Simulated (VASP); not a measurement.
# NiO: cell size against the level of theory, part 2 of 4

How close do the usual functionals, with and without dispersion, come to the cell of NiO? LASPH is on for some levels and off for others; the table marks which. The start is a cell from a database of measured crystal structures.

VASP 6.6.1, plane waves and PAW; the level of theory is named at each step.

Still holding for the runs below: The k-mesh is coarse for a metal. Oxides and halides of Ni are often magnetic insulators, and a metal at this level, without U or exact exchange, may be an artefact.

So far. Step 2 (Relaxation with LDA): It ends with forces that vanish by symmetry and a pressure of -0.19 GPa. The volume lies -8.7 % from that of the database's start, which holds the thermal and zero-point expansion of its experiment. LDA is known to overbind. The conventional cell has a = 4.047 Å. The moments are lost on the way, which shrinks a magnet's cell; a magnetic solution may have been missed.

## (3) Relaxation with PBEsol

This step: PBEsol, spin-polarised from a ferromagnetic start (one magnetic atom a cell); plane waves and PAW (Ni, O) (VASP 6.6.1).

PBEsol restores the gradient expansion of exchange and is tuned for the cells of solids.

File INCAR:

```
SYSTEM = NiO
PREC = Accurate
ENCUT = 560
EDIFF = 1E-06
NELM = 100
ISMEAR = -1
SIGMA = 0.05
LREAL = .FALSE.
ALGO = Normal
GGA = PS
NBANDS = 15
ISPIN = 2
MAGMOM = 1 0
LMAXMIX = 4
LORBIT = 11
LWAVE = .FALSE.
LCHARG = .FALSE.
KPAR = 2
IBRION = 2
NSW = 60
ISIF = 3
EDIFFG = -0.01
```

File POSCAR:

```
NiO
1.0
    0.0000000000      2.0859016414      2.0859016414
    2.0859016414      0.0000000000      2.0859016414
    2.0859016414      2.0859016414      0.0000000000
Ni O
1 1
Direct
    0.0000000000      0.0000000000      0.0000000000
    0.5000000000      0.5000000000      0.5000000000
```

File KPOINTS:

```
Automatic mesh
0
Gamma
9 9 9
0 0 0
```

Potentials, in the order of the species: Ni and O (PBE family, release 64).

Command:

```console
$ mpirun -np 2 vasp_std
```

The log of the run:

```text
[banner, memory and clock lines left out]
running    2 mpi-ranks, on    1 nodes
 distrk:  each k-point on    1 cores,    2 groups
 distr:  one band on    1 cores,    1 groups

 POSCAR found type information on POSCAR NiO
 POSCAR found :  2 types and       2 ions
 [... a notice as in an earlier step ...]

 LDA part: xc-table for (Slater+PW92), standard interpolation
 POSCAR, INCAR and KPOINTS ok, starting setup
 FFT: planning ... GRIDC
 FFT: planning ... GRID_SOFT
 FFT: planning ... GRID
 WAVECAR not read
 entering main loop
       N       E                     dE             d eps       ncg     rms          rms(c)
DAV:   1     0.829152260790E+02    0.82915E+02   -0.79551E+03  2172   0.141E+03
DAV:   2    -0.979406890222E+01   -0.92709E+02   -0.80821E+02  2289   0.273E+02
DAV:   3    -0.144985367287E+02   -0.47045E+01   -0.45628E+01  2457   0.652E+01
DAV:   4    -0.145406131525E+02   -0.42076E-01   -0.42054E-01  2515   0.609E+00
DAV:   5    -0.145415112813E+02   -0.89813E-03   -0.89812E-03  2620   0.898E-01    0.139E+01
DAV:   6    -0.138620827791E+02    0.67943E+00   -0.14170E+01  2224   0.738E+01    0.167E+01
DAV:   7    -0.124212904101E+02    0.14408E+01   -0.59241E+00  2268   0.607E+01    0.542E+00
DAV:   8    -0.123613335858E+02    0.59957E-01   -0.34753E-01  2761   0.964E+00    0.239E+00
DAV:   9    -0.123595794523E+02    0.17541E-02   -0.20714E-02  2690   0.156E+00    0.637E-01
DAV:  10    -0.123579117757E+02    0.16677E-02   -0.36843E-03  2416   0.142E+00    0.105E-01
DAV:  11    -0.123579740493E+02   -0.62274E-04   -0.33902E-04  2686   0.213E-01    0.711E-02
DAV:  12    -0.123579781694E+02   -0.41201E-05   -0.31337E-05  3147   0.115E-01    0.191E-02
DAV:  13    -0.123579779295E+02    0.23985E-06   -0.10022E-05  3061   0.569E-02    0.791E-03
DAV:  14    -0.123579771571E+02    0.77244E-06   -0.64981E-07  1351   0.181E-02
   1 F= -.12357977E+02 E0= -.12350957E+02  d E =-.123580E+02  mag=     0.9801
 curvature:   0.00 expect dE= 0.000E+00 dE for cont linesearch  0.000E+00
 trial: gam= 0.00000 g(F)=  0.143E-59 g(S)=  0.872E-01 ort = 0.000E+00 (trialstep = 0.100E+01)
 search vector abs. value=  0.872E-01
 bond charge predicted
       N       E                     dE             d eps       ncg     rms          rms(c)
DAV:   1    -0.133338904165E+02   -0.97591E+00   -0.11900E+01  2254   0.567E+01    0.763E+00
DAV:   2    -0.125374691377E+02    0.79642E+00   -0.26028E+00  2219   0.356E+01    0.415E+00
DAV:   3    -0.124321533391E+02    0.10532E+00   -0.56140E-01  2501   0.193E+01    0.240E+00
DAV:   4    -0.123827696224E+02    0.49384E-01   -0.92486E-02  2968   0.633E+00    0.815E-01
DAV:   5    -0.123732502320E+02    0.95194E-02   -0.13373E-02  3063   0.165E+00    0.493E-01
DAV:   6    -0.123729567034E+02    0.29353E-03   -0.98366E-04  2331   0.390E-01    0.166E-01
DAV:   7    -0.123729374962E+02    0.19207E-04   -0.44191E-04  2677   0.314E-01    0.941E-02
DAV:   8    -0.123730088862E+02   -0.71390E-04   -0.12608E-04  2718   0.197E-01    0.379E-02
DAV:   9    -0.123730169578E+02   -0.80717E-05   -0.98067E-06  2738   0.517E-02    0.176E-02
DAV:  10    -0.123730206031E+02   -0.36453E-05   -0.44701E-06  1862   0.411E-02    0.126E-02
DAV:  11    -0.123730229640E+02   -0.23609E-05   -0.51359E-06  2112   0.446E-02    0.246E-03
DAV:  12    -0.123730233243E+02   -0.36036E-06   -0.54117E-07  1158   0.893E-03
   2 F= -.12373023E+02 E0= -.12365552E+02  d E =-.150462E-01  mag=     0.8116
 trial-energy change:   -0.015046  1 .order   -0.011852   -0.087184    0.063480
 step:   0.6090(harm=  0.5787)  dis= 0.00000  next Energy=   -12.385244 (dE=-0.273E-01)
 bond charge predicted
       N       E                     dE             d eps       ncg     rms          rms(c)
DAV:   1    -0.125319578419E+02   -0.15893E+00   -0.18849E+00  2212   0.233E+01    0.294E+00
DAV:   2    -0.124159104507E+02    0.11605E+00   -0.43471E-01  2268   0.155E+01    0.180E+00
DAV:   3    -0.123940207749E+02    0.21890E-01   -0.91850E-02  2496   0.736E+00    0.933E-01
DAV:   4    -0.123866398505E+02    0.73809E-02   -0.15861E-02  2939   0.260E+00    0.341E-01
DAV:   5    -0.123855081074E+02    0.11317E-02   -0.20718E-03  2713   0.526E-01    0.200E-01
DAV:   6    -0.123855173519E+02   -0.92445E-05   -0.92266E-05  2396   0.149E-01    0.898E-02
DAV:   7    -0.123855851083E+02   -0.67756E-04   -0.14422E-04  2600   0.185E-01    0.523E-02
DAV:   8    -0.123855969167E+02   -0.11808E-04   -0.60752E-05  2582   0.139E-01    0.124E-02
DAV:   9    -0.123855970667E+02   -0.14998E-06   -0.38382E-06  2183   0.210E-02
   3 F= -.12385597E+02 E0= -.12378626E+02  d E =-.276199E-01  mag=     0.8974
 curvature:  -0.29 expect dE=-0.586E-08 dE for cont linesearch -0.586E-08
 trial: gam=-0.00048 g(F)=  0.245E-59 g(S)=  0.204E-07 ort = 0.421E-04 (trialstep = 0.922E+00)
 search vector abs. value=  0.100E-09
 reached required accuracy - stopping structural energy minimisation
```

It took 39 s on 2 MPI ranks of AMD EPYC 7R43, shared host; peak memory 0.26 GiB; 76 s of CPU time.

Parts of OUTCAR (step 3):

```text
The static configuration has the point symmetry O_h .

 Found     35 irreducible k-points:

   NELECT =      16.0000    total number of electrons

 E-fermi :   8.5227

 spin component 1
 k-point     1 :       0.0000    0.0000    0.0000
  band No.  band energies     occupation
    ...
      5       6.1290      1.00000
      6       6.1290      1.00000
      7       6.1720      1.00000
      8       6.1720      1.00000
      9       6.1720      1.00000
     10      10.2837      0.00000
     11      26.2876      0.00000
     12      27.7705      0.00000
     13      27.7705      0.00000
     14      27.7705      0.00000
    ...

 k-point     2 :       0.1111    0.0000    0.0000
  band No.  band energies     occupation
    ...
      5       6.2624      1.00000
      6       6.2624      1.00000
      7       6.4596      1.00000
      8       6.9219      1.00000
      9       6.9219      1.00000
     10      11.0902      0.00000
     11      24.1117      0.00000
     12      27.3213      0.00000
     13      27.3213      0.00000
     14      28.7861      0.00000
    ...

 k-point     3 :       0.2222    0.0000    0.0000
  band No.  band energies     occupation
    ...
      5       6.5120      1.00000
      6       6.5120      1.00000
      7       6.7794      1.00000
      8       7.9786      0.99998
      9       7.9786      0.99998
     10      12.6116      0.00000
     11      21.4563      0.00000
     12      25.6849      0.00000
     13      25.6850      0.00000
     14      29.3171      0.00000
    ...

 k-point     4 :       0.3333    0.0000    0.0000
  band No.  band energies     occupation
    ...
      3       2.8416      1.00000
      4       2.8416      1.00000
      5       6.8096      1.00000
      6       6.8096      1.00000
      7       7.1463      1.00000
      8       8.8409      0.00172
      9       8.8409      0.00172
     10      13.7681      0.00000
     11      19.6054      0.00000
     12      23.9491      0.00000
    ...

  Total       -0.0005305     -0.0005305     -0.0005305     -0.0000000     -0.0000000     -0.0000000
  in kB       -0.0491682     -0.0491682     -0.0491682     -0.0000000     -0.0000000     -0.0000000
  external PRESSURE =      -0.0491682 kB  Pullay stress =       0.0000000 kB

  energy-cutoff  :      560.00
  volume of cell :       17.29
      direct lattice vectors                 reciprocal lattice vectors
     0.000000000  2.052270801  2.052270801    -0.243632565  0.243632565  0.243632565
     2.052270801  0.000000000  2.052270801     0.243632565 -0.243632565  0.243632565
     2.052270801  2.052270801 -0.000000000     0.243632565  0.243632565 -0.243632565

 POSITION                                       TOTAL-FORCE (eV/Angst)
 -----------------------------------------------------------------------------------
      0.00000      0.00000      0.00000         0.000000      0.000000      0.000000
      2.05227      2.05227      2.05227        -0.000000     -0.000000     -0.000000
 -----------------------------------------------------------------------------------
    total drift:                                0.000000     -0.000000     -0.000000

  FREE ENERGIE OF THE ION-ELECTRON SYSTEM (eV)
  ---------------------------------------------------
  free  energy   TOTEN  =       -12.3855970667 eV

  energy  without entropy=      -12.3716549239  energy(sigma->0) =      -12.37862600

 total charge
# of ion       s       p       d       tot
------------------------------------------
    1        0.350   0.441   8.360   9.152
    2        1.560   3.383   0.000   4.943
--------------------------------------------------
tot          1.910   3.824   8.360  14.094

 magnetization (x)
# of ion       s       p       d       tot
------------------------------------------
    1        0.009   0.011   0.740   0.759
    2        0.018   0.100   0.000   0.118
--------------------------------------------------
tot          0.026   0.111   0.740   0.877

[... 8 parts as in an earlier step ...]

[... 9 further parts left out ...]
```

CONTCAR:

```
NiO
   1.00000000000000
     0.0000000000000000    2.0522708011270310    2.0522708011270310
     2.0522708011270310    0.0000000000000000    2.0522708011270310
     2.0522708011270310    2.0522708011270310   -0.0000000000000000
  Ni              O
     1     1
Direct
     0.0000000000000000    0.0000000000000000    0.0000000000000000
     0.5000000000000000    0.5000000000000000    0.5000000000000000
```

The cell holds one magnetic atom, so no antiferromagnetic order fits into it. Experiment finds antiferromagnetic order in this phase (below 523 K, arxiv:1210.6675), so this ferromagnetic run describes another state. LASPH is off, so gradient terms of the non-spherical density inside the spheres are left out; for open d or f shells this can shift gaps and moments. The PAW data sets were made with PBE, which is usual practice but a small mismatch for other functionals.

The steps of the relaxation:

| step | energy less that of the first step (eV) | largest force (eV/Å) | pressure (GPa) | volume (Å³) |
| --- | --- | --- | --- | --- |
| 1 | 0.0000 | 0.0000 | -9.69 | 18.15 |
| 2 | -0.0150 | 0.0000 | 7.65 | 16.75 |
| 3 | -0.0276 | 0.0000 | 0.00 | 17.29 |

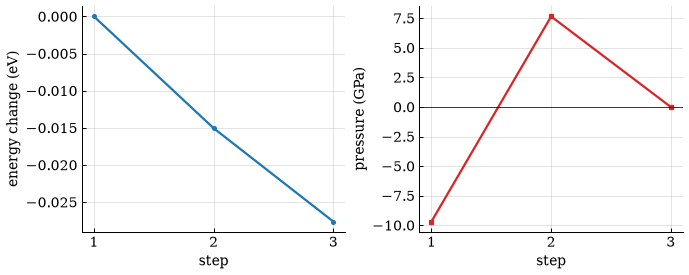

Energy and pressure along the relaxation.

| conventional cell, symmetrised | before | after | change |
| --- | --- | --- | --- |
| a (Å) | 4.172 | 4.105 | -1.6 % |
| b (Å) | 4.172 | 4.105 | -1.6 % |
| c (Å) | 4.172 | 4.105 | -1.6 % |
| volume (Å³/atom) | 9.08 | 8.64 | -4.8 % |

The relaxed structure:

```xyz
2
Lattice="0.0000 2.0523 2.0523 2.0523 0.0000 2.0523 2.0523 2.0523 0.0000" Properties=species:S:1:pos:R:3 pbc="T T T"
Ni    0.0000    0.0000    0.0000
O     2.0523    2.0523    2.0523
```

This step gave:

```
free energy (TOTEN)                               : -12.39 eV
energy at zero smearing                           : -12.38 eV
Fermi energy                                      : 8.523 eV
pressure                                          : -0.004917 GPa
moment of the cell, from the last line of the log : 0.8974 μB
SCF cycles over all ionic steps                   : 35
```

Spin moment in the PAW sphere by atom:

| atom | spin moment in the PAW sphere (μB) |
| --- | --- |
| Ni1 | 0.759 |
| O2 | 0.118 |

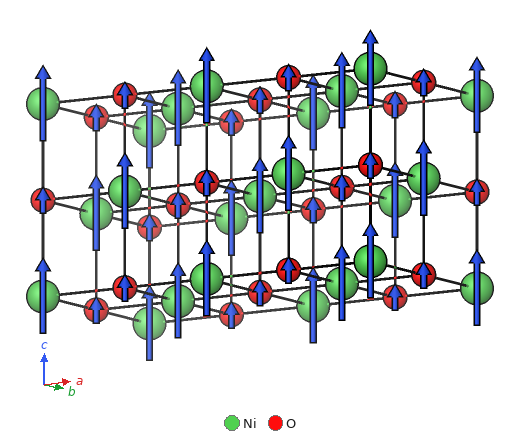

Spin moment in the PAW sphere as arrows, the longest 0.759 μB. Up and down stand for the sign. Arrows give size and sign along the axis of quantisation, drawn up and down the page. Each arrow also spans its atom, so small moments look longer than they are. 2×1×1 conventional cells are drawn. Some periodic images of atoms are drawn too.

It ends at 8.644 Å³/atom, -4.8 % from the start, with 0.00 GPa left. The conventional cell has a = 4.105 Å. The largest moment is 0.76 μB.

## (4) Relaxation with PBE

This step: PBE, spin-polarised from a ferromagnetic start (one magnetic atom a cell); plane waves and PAW (Ni, O) (VASP 6.6.1).

PBE, the usual starting point, adds the gradient of the density.

INCAR: that of step 3 with these lines changed.

```diff
@@ -9,3 +9,3 @@
 ALGO = Normal
-GGA = PS
+GGA = PE
 NBANDS = 15
```

POSCAR is that of step 3.

KPOINTS is that of step 3.

Command:

```console
$ mpirun -np 2 vasp_std
```

The log of the run:

```text
[banner, memory and clock lines left out]
running    2 mpi-ranks, on    1 nodes
[...]
LDA part: xc-table for (Slater+PW92), standard interpolation
 POSCAR, INCAR and KPOINTS ok, starting setup
[...]
entering main loop
       N       E                     dE             d eps       ncg     rms          rms(c)
DAV:   1     0.843927411605E+02    0.84393E+02   -0.79730E+03  2172   0.141E+03
DAV:   2    -0.885218058584E+01   -0.93245E+02   -0.81270E+02  2289   0.274E+02
DAV:   3    -0.136065835145E+02   -0.47544E+01   -0.46123E+01  2471   0.656E+01
DAV:   4    -0.136490963072E+02   -0.42513E-01   -0.42492E-01  2510   0.613E+00
[...]
DAV:  13    -0.113851816328E+02    0.18434E-04   -0.16822E-04  2853   0.282E-01    0.194E-02
DAV:  14    -0.113851844099E+02   -0.27771E-05   -0.19015E-05  2401   0.423E-02    0.153E-02
DAV:  15    -0.113851838381E+02    0.57178E-06   -0.44944E-06  1891   0.345E-02
   1 F= -.11385184E+02 E0= -.11377823E+02  d E =-.113852E+02  mag=     1.1480
[...]
DAV:   8    -0.113855814211E+02   -0.20308E-04   -0.90501E-05  2518   0.199E-01    0.139E-02
DAV:   9    -0.113855851188E+02   -0.36977E-05   -0.17002E-05  2996   0.649E-02    0.604E-03
DAV:  10    -0.113855855495E+02   -0.43064E-06   -0.16546E-06  1495   0.230E-02
   2 F= -.11385586E+02 E0= -.11377730E+02  d E =-.401711E-03  mag=     1.2178
 trial-energy change:   -0.000402  1 .order   -0.000351   -0.000918    0.000216
 step:   0.8449(harm=  0.8098)  dis= 0.00000  next Energy=   -11.385602 (dE=-0.418E-03)
[...]
N       E                     dE             d eps       ncg     rms          rms(c)
DAV:   1    -0.113858286239E+02   -0.24351E-03   -0.30336E-03  2212   0.903E-01    0.118E-01
DAV:   2    -0.113856345511E+02    0.19407E-03   -0.71333E-04  2233   0.609E-01    0.782E-02
DAV:   3    -0.113856045832E+02    0.29968E-04   -0.15357E-04  2558   0.311E-01    0.381E-02
DAV:   4    -0.113855947682E+02    0.98150E-05   -0.25059E-05  2960   0.976E-02    0.117E-02
DAV:   5    -0.113855942565E+02    0.51169E-06   -0.31828E-06  1896   0.208E-02
   3 F= -.11385594E+02 E0= -.11377765E+02  d E =-.410418E-03  mag=     1.2131
[...]
reached required accuracy - stopping structural energy minimisation
```

Elapsed: 50 s, on 2 MPI ranks; peak memory 0.25 GiB; 97 s of CPU time.

Parts of OUTCAR (step 4):

```text
  Total        0.0194894      0.0194894      0.0194894      0.0000000      0.0000000      0.0000000
  in kB        1.7084807      1.7084807      1.7084807      0.0000000      0.0000000      0.0000000
  external PRESSURE =       1.7084807 kB  Pullay stress =       0.0000000 kB

 POSITION                                       TOTAL-FORCE (eV/Angst)
 -----------------------------------------------------------------------------------
      0.00000      0.00000      0.00000        -0.000000     -0.000000     -0.000000
      2.09069      2.09069      2.09069         0.000000      0.000000      0.000000
 -----------------------------------------------------------------------------------
    total drift:                                0.000000     -0.000000     -0.000000

  FREE ENERGIE OF THE ION-ELECTRON SYSTEM (eV)
  ---------------------------------------------------
  free  energy   TOTEN  =       -11.3855942565 eV

  energy  without entropy=      -11.3699359075  energy(sigma->0) =      -11.37776508

 magnetization (x)
# of ion       s       p       d       tot
------------------------------------------
    1        0.010   0.012   1.001   1.023
    2        0.021   0.141   0.000   0.162
--------------------------------------------------
tot          0.031   0.153   1.001   1.185

[... 2 parts as in an earlier step ...]

[... 2 further parts left out ...]
[key lines of the parts left out:]
E-fermi :   7.8590
```

Relaxation path:

| step | energy less that of the first step (eV) | largest force (eV/Å) | pressure (GPa) | volume (Å³) |
| --- | --- | --- | --- | --- |
| 1 | 0.0000 | 0.0000 | 0.99 | 18.15 |
| 2 | -0.0004 | 0.0000 | -0.23 | 18.30 |
| 3 | -0.0004 | 0.0000 | 0.17 | 18.28 |

| conventional cell, symmetrised | before | after | change |
| --- | --- | --- | --- |
| a (Å) | 4.172 | 4.181 | +0.2 % |
| b (Å) | 4.172 | 4.181 | +0.2 % |
| c (Å) | 4.172 | 4.181 | +0.2 % |
| volume (Å³/atom) | 9.08 | 9.14 | +0.7 % |

The relaxed structure:

```cif
data_structure
_symmetry_space_group_name_H-M 'P 1'
_symmetry_Int_Tables_number 1
_cell_length_a 2.9567
_cell_length_b 2.9567
_cell_length_c 2.9567
_cell_angle_alpha 60.000
_cell_angle_beta 60.000
_cell_angle_gamma 60.000
_cell_volume 18.28
loop_
_atom_site_label
_atom_site_type_symbol
_atom_site_fract_x
_atom_site_fract_y
_atom_site_fract_z
_atom_site_occupancy
Ni1 Ni 0.00000 0.00000 0.00000 1
O2 O 0.50000 0.50000 0.50000 1
```

It ends at 9.138 Å³/atom, +0.7 % from the start, with 0.17 GPa left. The conventional cell has a = 4.181 Å. The largest moment is 1.02 μB.

## Going back: LASPH was left off

The input of the cell relaxation in step 4 doesn't set LASPH, which is off by default. Inside the PAW spheres, exchange and correlation then miss part of what the density's non-spherical shape contributes. That usually matters most for d and f shells, such as those of Ni, and VASP doesn't warn of it.

The rerun turns LASPH on. Its thresholds are tighter too, and the first input is also run with tightened thresholds, to tell their effect from the setting's. Changes to INCAR:

```diff
-EDIFF = 1E-06
+EDIFF = 1E-08
-NELM = 100
+NELM = 300
-NSW = 60
+NSW = 200
-EDIFFG = -0.01
+EDIFFG = -0.0035
+LASPH = .TRUE.
```

Started by `mpirun -np 2 vasp_std`, it ends with:

```text
DAV:  11    -0.114835137468E+02   -0.30152E-07   -0.41943E-09  1162   0.718E-04    0.287E-04
DAV:  12    -0.114835137592E+02   -0.12414E-07   -0.15568E-09  1183   0.973E-04    0.812E-05
DAV:  13    -0.114835137587E+02    0.51091E-09   -0.39237E-10  1162   0.277E-04
   3 F= -.11483514E+02 E0= -.11479186E+02  d E =-.950296E-02  mag=     1.7813
 curvature:  -0.34 expect dE=-0.248E-07 dE for cont linesearch -0.248E-07
 trial: gam=-0.00158 g(F)=  0.168E-60 g(S)=  0.734E-07 ort = 0.464E-04 (trialstep = 0.932E+00)
 search vector abs. value=  0.100E-09
 reached required accuracy - stopping structural energy minimisation
```

The runs of the test:

| run | LASPH | volume (Å³/atom) | lattice constant a (Å) | largest atomic moment (μB) | wall time |
| --- | --- | --- | --- | --- | --- |
| first run | off | 9.138 | 4.181 | 1.023 | 50 s |
| tighter thresholds | off | 9.139 | 4.181 | 1.016 | 35 s |
| rerun | on | 9.355 | 4.214 | 1.464 | 48 s |

The first run was on 2 MPI ranks of AMD EPYC 7R43 (Zen 3), shared host. The new runs used another build of VASP 6.6.1, on 2 MPI ranks of AMD EPYC (Zen 4) in a virtual machine, shared host.

Other runs of this study shared this setting, and were rerun too:

| run | quantity | first | rerun | wall time, on various hosts |
| --- | --- | --- | --- | --- |
| LDA cell relaxation | lattice constant a (Å) | 4.047 | 4.047 | 79 s (2 ranks) → 30 s (2 ranks) |
| PBEsol cell relaxation (step 3), with tighter thresholds too in the rerun | volume (Å³/atom) | 8.644 | 8.661 | 39 s (2 ranks) → 35 s (2 ranks) |
|  | largest atomic moment (μB) | 0.759 | 0.849 |  |

The volume goes from 9.138 to 9.355 Å³/atom (+2.4 %), the lattice constant a goes from 4.181 to 4.214 Å (+0.8 %) and the largest atomic moment goes from 1.023 to 1.464 μB (+43.1 %). The rerun also ends with another magnetic moment than the first run. These values supersede the first ones. Other numbers and conclusions above still rest on the first settings, and may be off too.

(Part 2 of 4 ends here.)

[Lines on the potential files, build, host, timing and source positions are cut from VASP's logs without a mark.]

[Logs are printed without paths, hosts, clocks, repeated set-up lines and the standing remarks that a program may print on its own settings, such as how far it seeks lower states.]

[Hosts, paths, dates, database ids (printed as entryN), source tags and the programs' standing remarks are cut or masked in the printed files.]

[In band tables of VASP the shares of atoms and orbitals are scaled to a sum of 1 inside the atoms' spheres.]
